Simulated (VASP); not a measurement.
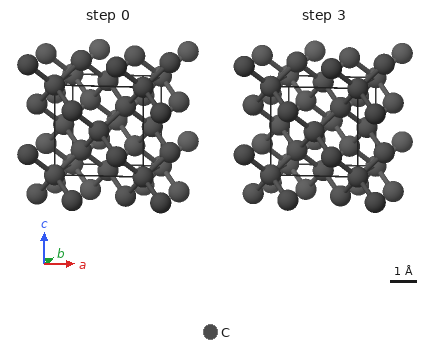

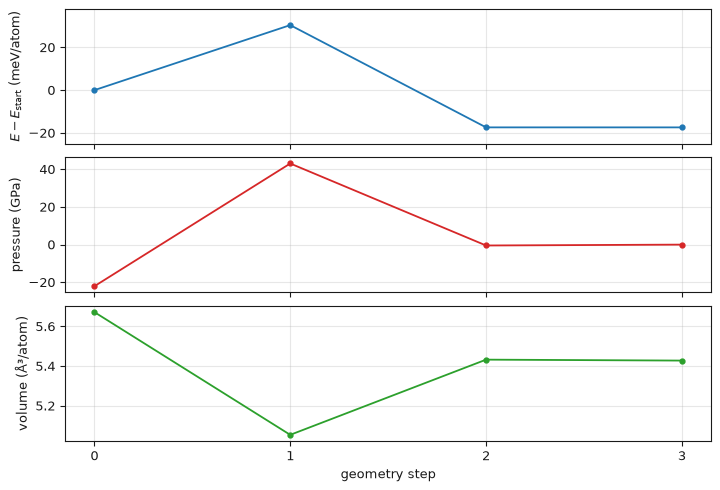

First and last geometry of a relaxation of a crystal of C (set up in Fd-3m), with the history of the run. Style: ball-and-stick. Shown: the conventional cell (4 times the calculation's cell), slightly off an axis. Lengths and directions refer to the drawn axes.

The run lets cell and atoms move.

Level of theory: Kohn-Sham DFT of a periodic cell, LDA, VASP PAW LDA potentials, recommended (VASP).

The input:
```
SYSTEM = C
ALGO     = Normal         ! electronic algorithm
EDIFF    = 1E-7           ! SCF threshold, eV
EDIFFG   = -0.002         ! ionic threshold
ENCUT    = 350            ! plane-wave cutoff, eV
GGA      = CA             ! functional
IBRION   = 2              ! ionic algorithm
ISIF     = 3              ! what is computed and relaxed
ISMEAR   = 0              ! smearing method
LASPH    = .True.         ! aspherical terms in the spheres
LCHARG   = .False.        ! write CHGCAR
LREAL    = .False.        ! projectors in reciprocal space
LWAVE    = .False.        ! write WAVECAR
NELM     = 80             ! most SCF steps
NSW      = 80             ! ionic steps
PREC     = Accurate       ! precision mode
SIGMA    = 0.02           ! smearing width, eV
```

Command:
```bash
cat potpaw_LDA.64/C/POTCAR > POTCAR
mpirun -np 1 vasp_std > vasp.out
```

### Did the run converge, and what did it change?

It converged. After 3 geometry steps the energy has fallen by 17.4 meV per atom. All forces vanish by symmetry, so only the cell relaxes. Pressure: −22.11 GPa at the start and −0.02 GPa at the end. The atoms keep their places relative to the cell (all moves are under 0.005 Å). The drawn cell changes as follows: a = b = c 3.567 → 3.515 Å (−1.5 %); the volume changes by −4.3 %. Near-neighbour distances that change, for instance: C–C 1.544 → 1.522 Å. The space group stays Fd-3m (No. 227). At step 1 the optimiser overshot: the energy rose above the start, and later steps came back. It ran on 1 thread of AMD EPYC 7R13 Processor (Zen 3) (shared host).

```
step  E − E(0), meV/atom  pressure, GPa  volume, Å³/atom
   0                0.00         -22.11            5.672
   1               30.39          43.03            5.053
   2              -17.39          -0.49            5.432
   3              -17.40          -0.02            5.428
```

Timing: the LDA cell relaxation behind this (2 atoms in its input) took 3.8 s on one MPI rank of AMD EPYC 7R13 (Zen 3). The machine was shared, so the time is rough.

A closer look at the VASP input:

A setting needs another look in the VASP run above. ENCUT = 350 eV lies below the default cutoff (ENMAX) of the C potential. An incomplete basis shows most in the stress, where it acts as a false pressure (Pulay stress), and so also in a relaxed cell. The usual choice for stresses is about 1.3 times the largest ENMAX.

So the calculation was run again with this line in the INCAR, all else as before:

```
ENCUT = 520
```

|  | first run | second run |
| --- | --- | --- |
| relaxed volume per atom (Å³) | 5.43 | 5.52 |
| relaxed length of the first cell vector (Å) | 2.485 | 2.500 |
| gap on the k mesh (eV) | 4.21 | 4.16 |

With the change the relaxed volume per atom grows by 0.09 Å³ (1.7 %) and the gap falls by 0.05 eV. As far as this setting goes, the second run's values are the better ones. The other settings and the input cell are as before, and weren't tested. The table's cell vectors are those of the input file, which needn't be the axes named or drawn above.

Both runs used VASP 6.6.1, the later one in a build with local bug fixes that don't change this comparison. The second took 4.4 s on one core of an Intel Xeon Platinum 8375C, on a shared host.
